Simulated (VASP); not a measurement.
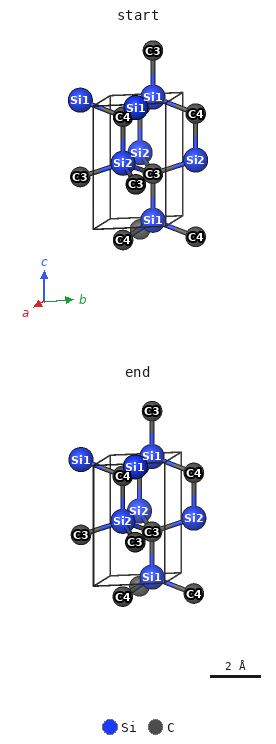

The structure of a crystal of SiC (a generated structure, set up in P6_3mc) before (top) and after (bottom) a relaxation, at one scale.

Style: ball-and-stick. Shown: the cell of the calculation, slightly off an axis.

The run lets cell and atoms move.

Computed with VASP, Kohn-Sham DFT of a periodic cell, PBE, VASP PAW PBE potentials, recommended.

Input file:
```
ALGO = Normal ; EDIFF = 1E-6
EDIFFG = -0.005 ; ENCUT = 230
GGA = PE ; IBRION = 2
ISIF = 3 ; ISMEAR = 0
LASPH = True ; LCHARG = False
LREAL = False ; LWAVE = False
NELM = 120 ; NSW = 60
PREC = Accurate ; SIGMA = 0.02
```

Command:
```bash
cat potpaw_PBE.64/Si/POTCAR potpaw_PBE.64/C/POTCAR > POTCAR
mpirun -np 1 vasp_std > vasp.out
```

Summarise the run.

Answer. After 8 geometry steps the energy has fallen by 36.5 meV per atom. The largest force component goes from 0.12 to 0.0027 eV/Å. Pressure: −17.02 GPa at the start and −0.03 GPa at the end. The atoms keep their places relative to the cell (all moves are under 0.005 Å). The volume changes by −6.3 %, with a = b 3.080 → 3.014 Å (−2.2 %), c 5.050 → 4.945 Å (−2.1 %). Among the contacts that change: Si1–C3 1.904 → 1.857 Å, Si1–C4 1.884 → 1.845 Å. The space group stays P6_3mc (No. 186). At step 1 the optimiser overshot: the energy rose above the start, and the next steps came back.

Cost: the PBE cell relaxation behind this (4 atoms in its input) took 19 s of wall time on one MPI rank of Intel Xeon Platinum 8488C (Sapphire Rapids). The host was shared with other jobs.

A second look at the settings:

A setting needs another look in the VASP run above. ENCUT = 230 eV lies below the default cutoff (ENMAX) of the C potential. An incomplete basis shows most in the stress, where it acts as a false pressure (Pulay stress), and so also in a relaxed cell. The usual choice for stresses is about 1.3 times the largest ENMAX.

The run was repeated with this line in the INCAR, and nothing else changed:

```
ENCUT = 520
```

|  | first run | second run |
| --- | --- | --- |
| relaxed volume per atom (Å³) | 9.72 | 10.50 |
| relaxed length of the first cell vector (Å) | 3.014 | 3.092 |
| relaxed length of the third cell vector (Å) | 4.945 | 5.074 |
| gap on the k mesh (eV) | 2.30 | 2.46 |

With the change the relaxed volume per atom grows by 0.78 Å³ (8.0 %) and the gap rises by 0.16 eV. As far as this setting goes, the second run's values are the better ones. The other settings and the input cell are as before, and weren't tested.

Both runs used VASP 6.6.1, the later one in a build with local bug fixes that don't change this comparison. The second took 63 s on one core of an Intel Xeon Platinum 8259CL, on a shared host.
